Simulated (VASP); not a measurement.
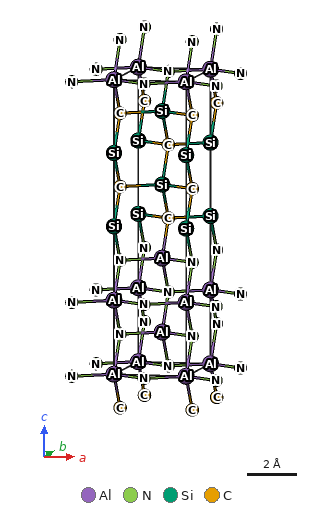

An interface cell of composition AlSiCN, before the relaxation. The picture is a ball-and-stick view of the cell of the calculation, seen from a free direction.

The run lets the atoms and part of the cell move.

Theory: VASP, Kohn-Sham DFT of a periodic cell, LDA, VASP PAW LDA potentials, recommended.

The input:
```
PREC     = Accurate       # precision mode
ENCUT    = 220            # plane-wave cutoff, eV
EDIFF    = 1E-6           # SCF threshold, eV
ISMEAR   = 0              # smearing method
SIGMA    = 0.05           # smearing width, eV
LREAL    = F              # projectors in reciprocal space
LASPH    = T              # aspherical terms in the spheres
NELM     = 80             # most SCF steps
ALGO     = Normal         # electronic algorithm
ISIF     = 3              # what is computed and relaxed
LWAVE    = F              # write WAVECAR
LCHARG   = F              # write CHGCAR
GGA      = CA             # functional
IBRION   = 2              # ionic algorithm
NSW      = 60             # ionic steps
EDIFFG   = -0.02          # ionic threshold
LATTICE_CONSTRAINTS= .FALSE. .FALSE. .TRUE.
KPAR     = 2
```

Run as
```bash
cat potpaw_LDA.64/Al/POTCAR potpaw_LDA.64/N/POTCAR potpaw_LDA.64/Si/POTCAR potpaw_LDA.64/C/POTCAR > POTCAR
mpirun -np 8 vasp_std > vasp.out
```

The structure:
```xyz
16
Lattice="3.0837 0.0000 0.0000 0.0000 4.3610 0.0000 0.0000 0.0000 12.3348" Properties=species:S:1:pos:R:3 pbc="T T T"
Al    0.0000    0.0000    0.0000
Al    1.5418    2.1805    1.5473
Al    0.0000    0.0000    3.0946
Al    1.5418    2.1805    4.6419
N     0.0000    1.0902    1.5473
N     1.5418    3.2707    0.0000
N     0.0000    1.0902    4.6419
N     1.5418    3.2707    3.0946
Si    0.0000    0.0000    6.1892
Si    1.5418    2.1805    7.7256
Si    0.0000    0.0000    9.2620
Si    1.5418    2.1805   10.7984
C     0.0000    1.0902    7.7256
C     1.5418    3.2707    6.1892
C     0.0000    1.0902   10.7984
C     1.5418    3.2707    9.2620
```

### What does the optimiser find from here?

Over 19 geometry steps the energy falls by 2.145 eV per cell of the calculation. The largest force component goes from 1.5 to 0.0095 eV/Å. Pressure: −46.19 GPa at the start and −26.39 GPa at the end. The largest moves relative to the cell, 0.13 Å, are those of Al atoms. Largest moves by element: Al 0.13 Å, C 0.11 Å, N 0.07 Å, Si 0.07 Å. The drawn cell changes as follows: a unchanged at 3.084 Å, b unchanged at 4.361 Å, c 12.335 → 11.437 Å (−7.3 %); the volume changes by −7.3 %. Near-neighbour distances that change, for instance: N–Si 1.893 → 1.760 Å, Al–N 1.893 → 1.821 Å, C–Si 1.884 → 1.825 Å, Al–N 1.888 → 1.850 Å. Bond angles that change, for instance: Al–C–Si 109.5° → 99.9°, N–Al–N 109.7° → 101.2°, N–Al–C 109.7° → 101.6°. At step 1 the optimiser overshot: the energy rose above the start, and later steps came back.

History of the run:

```json
{"step": "0", "E − E(0), meV/atom": "0.00", "largest force component, eV/Å": "1.5479", "pressure, GPa": "-46.19", "volume, Å³/atom": "10.367"}
{"step": "1", "E − E(0), meV/atom": "72.62", "largest force component, eV/Å": "3.4070", "pressure, GPa": "5.95", "volume, Å³/atom": "8.898"}
{"step": "2", "E − E(0), meV/atom": "-113.29", "largest force component, eV/Å": "1.4824", "pressure, GPa": "-28.40", "volume, Å³/atom": "9.709"}
{"step": "3", "E − E(0), meV/atom": "-113.71", "largest force component, eV/Å": "1.4873", "pressure, GPa": "-27.20", "volume, Å³/atom": "9.673"}
{"step": "4", "E − E(0), meV/atom": "-121.32", "largest force component, eV/Å": "1.1097", "pressure, GPa": "-26.30", "volume, Å³/atom": "9.600"}
{"step": "5", "E − E(0), meV/atom": "-126.92", "largest force component, eV/Å": "0.4305", "pressure, GPa": "-26.87", "volume, Å³/atom": "9.629"}
{"step": "6", "E − E(0), meV/atom": "-128.84", "largest force component, eV/Å": "0.3773", "pressure, GPa": "-26.08", "volume, Å³/atom": "9.604"}
{"step": "7", "E − E(0), meV/atom": "-128.97", "largest force component, eV/Å": "0.4495", "pressure, GPa": "-25.79", "volume, Å³/atom": "9.595"}
{"step": "8", "E − E(0), meV/atom": "-130.30", "largest force component, eV/Å": "0.4378", "pressure, GPa": "-25.83", "volume, Å³/atom": "9.596"}
{"step": "9", "E − E(0), meV/atom": "-132.52", "largest force component, eV/Å": "0.4039", "pressure, GPa": "-25.87", "volume, Å³/atom": "9.597"}
{"step": "10", "E − E(0), meV/atom": "-132.67", "largest force component, eV/Å": "0.3922", "pressure, GPa": "-25.87", "volume, Å³/atom": "9.598"}
{"step": "11", "E − E(0), meV/atom": "-133.81", "largest force component, eV/Å": "0.1369", "pressure, GPa": "-26.49", "volume, Å³/atom": "9.615"}
{"step": "12", "E − E(0), meV/atom": "-133.81", "largest force component, eV/Å": "0.1341", "pressure, GPa": "-26.52", "volume, Å³/atom": "9.616"}
{"step": "13", "E − E(0), meV/atom": "-133.94", "largest force component, eV/Å": "0.1050", "pressure, GPa": "-26.32", "volume, Å³/atom": "9.611"}
{"step": "14", "E − E(0), meV/atom": "-133.95", "largest force component, eV/Å": "0.1136", "pressure, GPa": "-26.25", "volume, Å³/atom": "9.609"}
{"step": "15", "E − E(0), meV/atom": "-134.02", "largest force component, eV/Å": "0.0617", "pressure, GPa": "-26.41", "volume, Å³/atom": "9.614"}
{"step": "16", "E − E(0), meV/atom": "-134.03", "largest force component, eV/Å": "0.0452", "pressure, GPa": "-26.51", "volume, Å³/atom": "9.616"}
{"step": "17", "E − E(0), meV/atom": "-134.05", "largest force component, eV/Å": "0.0267", "pressure, GPa": "-26.39", "volume, Å³/atom": "9.613"}
{"step": "18", "E − E(0), meV/atom": "-134.05", "largest force component, eV/Å": "0.0297", "pressure, GPa": "-26.36", "volume, Å³/atom": "9.612"}
{"step": "19", "E − E(0), meV/atom": "-134.06", "largest force component, eV/Å": "0.0095", "pressure, GPa": "-26.39", "volume, Å³/atom": "9.613"}
```

After the run, drawn alike:

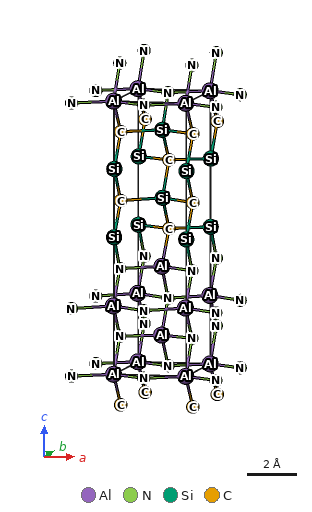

Cost: the LDA cell relaxation behind this (16 atoms in its input) took 13 s of wall time on 8 MPI ranks of Intel Xeon Platinum 8559C (Emerald Rapids). The host was shared with other jobs.

A closer look at the VASP input:

A setting needs another look in the VASP run above. ENCUT = 220 eV lies below the default cutoff (ENMAX) of the N potential. An incomplete basis shows most in the stress, where it acts as a false pressure (Pulay stress), and so also in a relaxed cell. The usual choice for stresses is about 1.3 times the largest ENMAX.

The run was repeated with this line in the INCAR, and nothing else changed:

```
ENCUT = 520
```

|  | first run | second run |
| --- | --- | --- |
| relaxed volume per atom (Å³) | 9.61 | 10.29 |
| relaxed length of the third cell vector (Å) | 11.437 | 12.249 |

With the change the relaxed volume per atom grows by 0.68 Å³ (7.1 %). As far as this setting goes, the second run's values are the better ones. The other settings and the input cell are as before, and weren't tested. The table's cell vectors are those of the input file, which needn't be the axes named or drawn above. Both runs hold part of the cell fixed (LATTICE_CONSTRAINTS).

Both runs used VASP 6.6.1, the later one in a build with local bug fixes that don't change this comparison. The second took 213 s on one core of an Intel Xeon 6975P-C, on a shared host.
